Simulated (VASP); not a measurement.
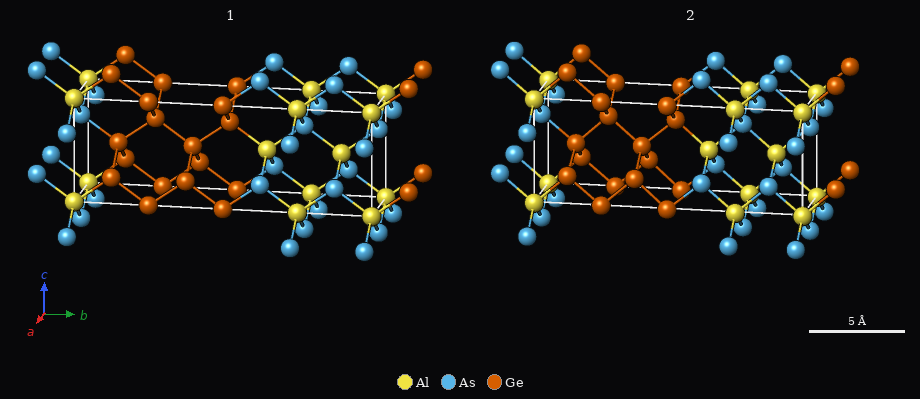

Two geometries of an interface cell of composition AlGe₂As, drawn at one scale. One is the start of a relaxation, the other its converged end. The picture is a ball-and-stick view of the cell of the calculation, reduced to other axes, seen slightly off an axis. Lengths and directions refer to the drawn axes.

These are results of VASP, Kohn-Sham DFT of a periodic cell, LDA, VASP PAW LDA potentials, recommended, not measurements. Set-up: plane-wave cutoff 220 eV; k-point mesh 3 × 2 × 1; occupations gaussian; smearing width 0.05 eV; no spin polarisation.

### Which geometry has the lower energy?

Structure 2 is the relaxed one. The run lets the atoms and part of the cell move. Over 26 geometry steps the energy falls by 3.607 eV per cell of the calculation. Largest force component: 0.38 eV/Å at the start, 0.018 eV/Å at the end. The pressure goes from −34.72 to −15.12 GPa. The largest moves relative to the cell, 0.10 Å, are those of Ge atoms. By element the largest moves are Ge 0.10 Å, Al 0.08 Å, As 0.04 Å. The volume changes by −9.8 %, with a unchanged at 4.013 Å, b 16.052 → 14.486 Å (−9.8 %), c unchanged at 5.675 Å. Some distances before and after: Ge–Ge 2.457 → 2.365 Å, Al–As 2.458 → 2.372 Å, Al–Ge 2.457 → 2.373 Å, Al–As 2.457 → 2.392 Å. Among the angles between lasting bonds that change: Ge–Ge–Ge 109.5° → 97.1°, As–Ge–Ge 109.5° → 98.8°, Al–Ge–Ge 109.5° → 99.1°. At step 1 the optimiser overshot: the energy rose above the start, and later steps came back.

Time and hardware: the LDA cell relaxation behind this (16 atoms in its input) needed 1.7 min on 8 MPI ranks of Intel Xeon Platinum 8559C (Emerald Rapids). Launch command: `mpirun -np 8 vasp_std > vasp.out`. The host was shared, so the time is rough.

Refining the calculation:

There is a fault in the input of the VASP run above. ENCUT = 220 eV lies below the default cutoff (ENMAX) of the Ge_d potential. An incomplete basis shows most in the stress, where it acts as a false pressure (Pulay stress), and so also in a relaxed cell. The usual choice for stresses is about 1.3 times the largest ENMAX.

So the calculation was run again with this line in the INCAR, and nothing else changed:

```
ENCUT = 410
```

|  | first run | second run |
| --- | --- | --- |
| relaxed volume per atom (Å³) | 20.62 | 22.71 |
| relaxed length of the third cell vector (Å) | 14.486 | 15.951 |
| gap on the k mesh (eV) | 0.30 | 0.56 |

With the change the relaxed volume per atom grows by 2.09 Å³ (10 %) and the gap rises by 0.26 eV. As far as this setting goes, the second run's values are the better ones. The other settings and the input cell are as before, and weren't tested. The table's cell vectors are those of the input file, which needn't be the axes named or drawn above. Both runs hold part of the cell fixed (LATTICE_CONSTRAINTS).

Both runs used VASP 6.6.1, the later one in a build with local bug fixes that don't change this comparison. The second took 15 min on one core of an Intel Xeon 6975P-C, on a shared host.
